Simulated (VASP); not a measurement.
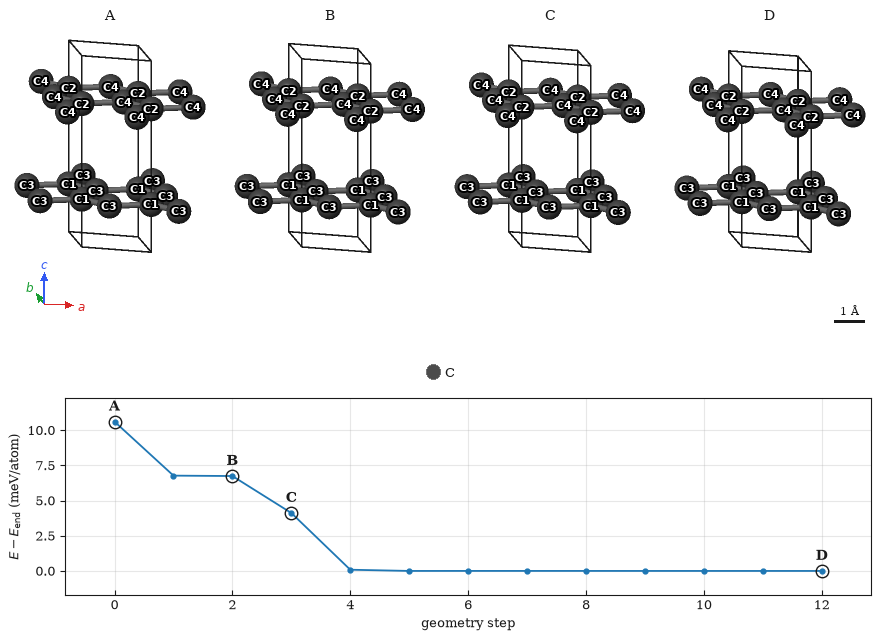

Frames of a relaxation of a crystal of C (set up in P6_3/mmc), marked on the history of the run. The picture is a ball-and-stick view of the cell of the calculation, seen slightly off an axis.

The run lets cell and atoms move.

Level of theory: Kohn-Sham DFT of a periodic cell, PBE with D3(BJ), VASP PAW PBE potentials, recommended (VASP).

Input file:
```
SYSTEM = C
PREC = Accurate
ENCUT = 350
EDIFF = 1E-7
ISMEAR = 0
SIGMA = 0.02
LREAL = .False.
LASPH = .True.
NELM = 100
ALGO = Normal
ISIF = 3
LWAVE = .False.
LCHARG = .False.
GGA = PE
IVDW = 12
IBRION = 2
NSW = 80
EDIFFG = -0.002
```

Run as
```bash
cat potpaw_PBE.64/C/POTCAR > POTCAR
mpirun -np 1 vasp_std > vasp.out
```

What happens along the run?

Over 12 geometry steps the energy falls by 10.6 meV per atom. All forces vanish by symmetry, so only the cell relaxes. Pressure: −3.98 GPa at the start and −0.03 GPa at the end. No atom moves by more than 0.005 Å relative to the cell. Cell: a = b 2.460 → 2.457 Å (−0.1 %), c 6.534 → 6.175 Å (−5.5 %). Volume −5.7 %. The space group stays P6_3/mmc (No. 194). It ran on 1 thread of Intel(R) Xeon(R) 6975P-C (Granite Rapids), with other jobs on the host. From step 0 to 2: volume −2.8 %, energy −3.9 meV per atom. From step 2 to 3: volume −0.7 %, energy −2.6 meV per atom. From step 3 to 12: volume −2.3 %, energy −4.1 meV per atom.

```tsv
step	E − E(0), meV/atom	pressure, GPa	volume, Å³/atom
0	0.00	-3.98	8.559
1	-3.84	3.50	8.298
2	-3.87	2.86	8.319
3	-6.49	2.24	8.263
4	-10.52	0.39	8.096
5	-10.61	0.08	8.066
6	-10.61	0.13	8.071
7	-10.61	-0.03	8.077
8	-10.61	0.05	8.074
9	-10.61	-0.01	8.074
10	-10.61	-0.07	8.074
11	-10.61	-0.04	8.072
12	-10.61	-0.03	8.071
```

The PBE+D3(BJ) cell relaxation behind this (4 atoms in its input) took 47 s of wall time on one MPI rank of Intel Xeon 6975P-C (Granite Rapids). The machine was shared, so the time is rough.

A second look at the settings:

A setting needs another look in the VASP run above. ENCUT = 350 eV lies below the default cutoff (ENMAX) of the C potential. An incomplete basis shows most in the stress, where it acts as a false pressure (Pulay stress), and so also in a relaxed cell. The usual choice for stresses is about 1.3 times the largest ENMAX.

So the calculation was run again with this line in the INCAR, all else as before:

```
ENCUT = 520
```

|  | first run | second run |
| --- | --- | --- |
| relaxed volume per atom (Å³) | 8.07 | 8.84 |
| relaxed length of the first cell vector (Å) | 2.457 | 2.466 |
| relaxed length of the third cell vector (Å) | 6.175 | 6.712 |

With the change the relaxed volume per atom grows by 0.77 Å³ (9.5 %). As far as this setting goes, the second run's values are the better ones. The other settings and the input cell are as before, and weren't tested.

Both runs used VASP 6.6.1, the later one in a build with local bug fixes that don't change this comparison. The second took 91 s on one core of an Intel Xeon Platinum 8375C, on a shared host.
